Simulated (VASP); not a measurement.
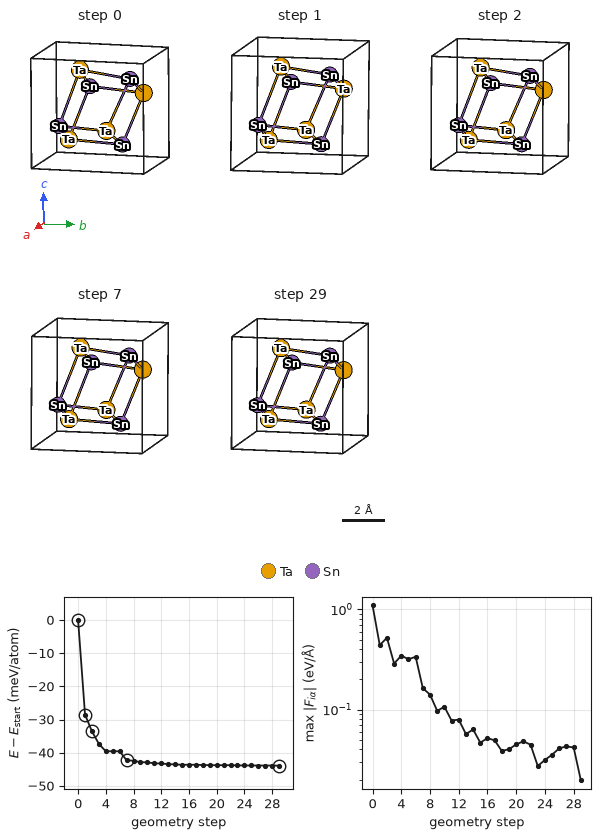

Frames of a relaxation of solid TaSn (a generated structure, set up in P1), marked on the history of the run. A ball-and-stick model of the cell of the calculation, seen slightly off an axis.

The run lets cell and atoms move.

Computed with Kohn-Sham DFT of a periodic cell, PBE, VASP PAW PBE potentials, recommended in VASP 6.6.1.

The input:
```
SYSTEM = TaSn
ALGO = Fast
EDIFF = 1E-5
EDIFFG = -0.03
ENCUT = 520
GGA = PE
IBRION = 2
ISIF = 3
ISMEAR = 0
ISYM = 0
KPAR = 4
LASPH = .True.
LCHARG = .False.
LREAL = Auto
LWAVE = .False.
NELM = 80
NSW = 110
PREC = Normal
SIGMA = 0.15
```

Run as
```bash
cat potpaw_PBE.64/Ta_pv/POTCAR potpaw_PBE.64/Sn_d/POTCAR > POTCAR
mpirun -np 4 vasp_std > vasp.out
```

> Describe the path.

The energy falls by 43.9 meV per atom in 29 geometry steps. The largest force component goes from 1.1 to 0.02 eV/Å. The pressure goes from 1.93 to −0.12 GPa. A Sn atom moves most relative to the cell: 0.12 Å along [1 3 2]. By element the largest moves are Sn 0.12 Å, Ta 0.06 Å. Cell: a 5.463 → 5.453 Å (−0.2 %), b 5.506 → 5.452 Å (−1.0 %), c 5.355 → 5.451 Å (+1.8 %), α 90.8° → 90.0°, β 88.5° → 90.0°. Volume +0.7 %. Among the contacts that change: Sn–Ta 2.836 → 3.018 Å, Sn–Ta 3.161 → 3.021 Å, Sn–Ta 2.748 → 2.886 Å, Sn–Ta 3.123 → 3.017 Å. Within 0.06 Å the space group is P1 at the start and P2_13 at the end; at a tighter tolerance it can be lower. From step 0 to 1: a Sn atom moves most (0.07 Å), volume +3.4 %, energy −28.5 meV per atom. From step 1 to 2: a Sn atom moves most (0.02 Å), volume −1.0 %, energy −5.1 meV per atom. From step 2 to 7: a Sn atom moves most (0.05 Å), volume −2.0 %, energy −8.7 meV per atom. From step 7 to 29: a Ta atom moves most (0.05 Å), volume +0.2 %, energy −1.6 meV per atom.

Timing: the PBE cell relaxation behind this (8 atoms in its input) took 17 min (wall time) on 4 MPI ranks of Intel Xeon Platinum 8259CL (Skylake/Cascade Lake). The host was shared with other jobs, which can slow a run.

A second look at the settings:

The output of the VASP run above holds a warning:

```
You have a (more or less) 'small supercell' and for smaller cells
it is recommended to use the reciprocal-space projection scheme!
The real-space optimization is not efficient for small cells and it
is also less accurate ...
Therefore, set LREAL=.FALSE. in the INCAR file.
```

LREAL = Auto evaluates the projectors on a real-space grid. That approximation is meant to save time in large cells, and LREAL = .FALSE. avoids its error.

So the calculation was run again with this line in the INCAR, all else as before:

```
LREAL = .FALSE.
```

The warning no longer appears.

|  | first run | second run |
| --- | --- | --- |
| relaxed length of the first cell vector (Å) | 5.453 | 5.450 |
| relaxed length of the second cell vector (Å) | 5.452 | 5.447 |
| relaxed length of the third cell vector (Å) | 5.451 | 5.455 |

Here the values hardly move, which could only be known by checking.

Both runs used VASP 6.6.1, the later one in a build with local bug fixes. The second took 22 min on one core of an Intel Xeon 6975P-C, on a shared host.
